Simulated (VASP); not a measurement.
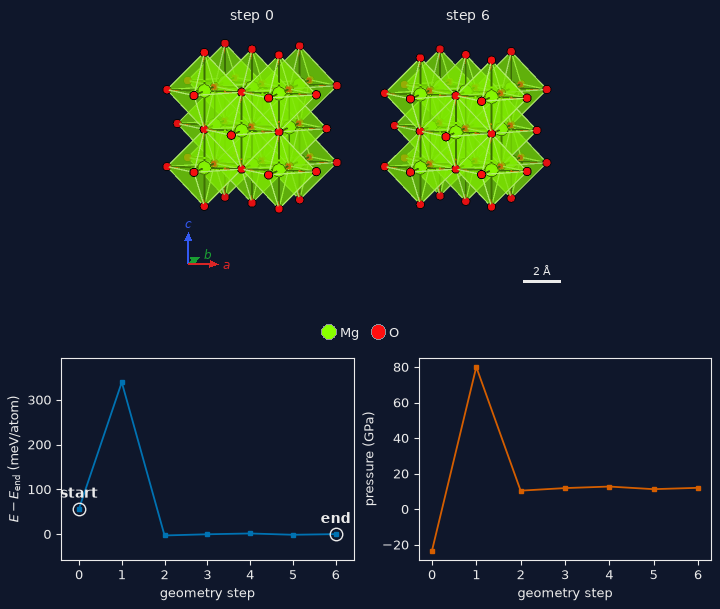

First and last geometry of a relaxation of a crystal of MgO (set up in Fm-3m), with the history of the run. The picture is a polyhedral view of the conventional cell (4 times the calculation's cell), seen slightly off an axis. Lengths and directions refer to the drawn axes.

The run lets cell and atoms move.

Level of theory: Kohn-Sham DFT of a periodic cell, LDA, VASP PAW LDA potentials, recommended (VASP).

The input:
```
  PREC = Accurate
  ENCUT = 350
  EDIFF = 1E-7
  ISMEAR = 0
  SIGMA = 0.02
  LREAL = F
  LASPH = T
  NELM = 100
  ALGO = Fast
  ISIF = 3
  LWAVE = F
  LCHARG = F
  IBRION = 2
  NSW = 80
  EDIFFG = -0.002
  PSTRESS = 120.0
```

Run as
```bash
cat potpaw_LDA.64/Mg/POTCAR potpaw_LDA.64/O/POTCAR > POTCAR
mpirun -np 1 vasp_std > vasp.out
```

Did the run converge, and what did it change?

It converged. No atom moves by more than 0.005 Å relative to the cell. The drawn cell changes as follows: a = b = c 4.217 → 4.021 Å (−4.6 %); the volume changes by −13.3 %. Among the contacts that change: Mg–O 2.108 → 2.010 Å. The space group stays Fm-3m (No. 225). After 6 geometry steps the energy has fallen by 56.7 meV per atom. All forces vanish by symmetry, so only the cell relaxes. The pressure goes from −23.41 to 12.02 GPa. At step 1 the optimiser overshot: the energy rose above the start, and the next steps came back. The volume changes by over a tenth within one run on a fixed set of plane waves, so the end point should be relaxed again from the new cell. It ran on 1 thread of Intel(R) Xeon(R) 6975P-C (Granite Rapids), with other jobs on the host.

| step | E − E(0), meV/atom | pressure, GPa | volume, Å³/atom |
| --- | --- | --- | --- |
| 0 | 0.00 | -23.41 | 9.374 |
| 1 | 282.44 | 80.04 | 6.835 |
| 2 | -59.70 | 10.42 | 8.169 |
| 3 | -57.05 | 11.87 | 8.131 |
| 4 | -55.24 | 12.73 | 8.107 |
| 5 | -58.16 | 11.27 | 8.146 |
| 6 | -56.71 | 12.02 | 8.126 |

Time and hardware: the LDA cell relaxation behind this (2 atoms in its input) took 5.8 s of wall time on one MPI rank of Intel Xeon 6975P-C (Granite Rapids). The machine was shared with other jobs.

Follow-up:

A setting needs another look in the VASP run above. ENCUT = 350 eV lies below the default cutoff (ENMAX) of the O potential. An incomplete basis shows most in the stress, where it acts as a false pressure (Pulay stress), and so also in a relaxed cell. The usual choice for stresses is about 1.3 times the largest ENMAX.

So the calculation was run again with this line in the INCAR, and nothing else changed:

```
ENCUT = 520
```

|  | first run | second run |
| --- | --- | --- |
| relaxed volume per atom (Å³) | 8.13 | 8.39 |
| relaxed length of the first cell vector (Å) | 2.843 | 2.874 |
| gap on the k mesh (eV) | 6.15 | 5.78 |

With the change the gap falls by 0.37 eV and the relaxed volume per atom grows by 0.26 Å³ (3.2 %). As far as this setting goes, the second run's values are the better ones. But the second run ends far from its input cell, whose plane waves it kept, so it should be relaxed again from there. The other settings and the input cell are as before, and weren't tested. The table's cell vectors are those of the input file, which needn't be the axes named or drawn above.

Both runs used VASP 6.6.1, the later one in a build with local bug fixes that don't change this comparison. The second took 5.2 s on one core of an Intel Xeon 6975P-C, on a shared host.
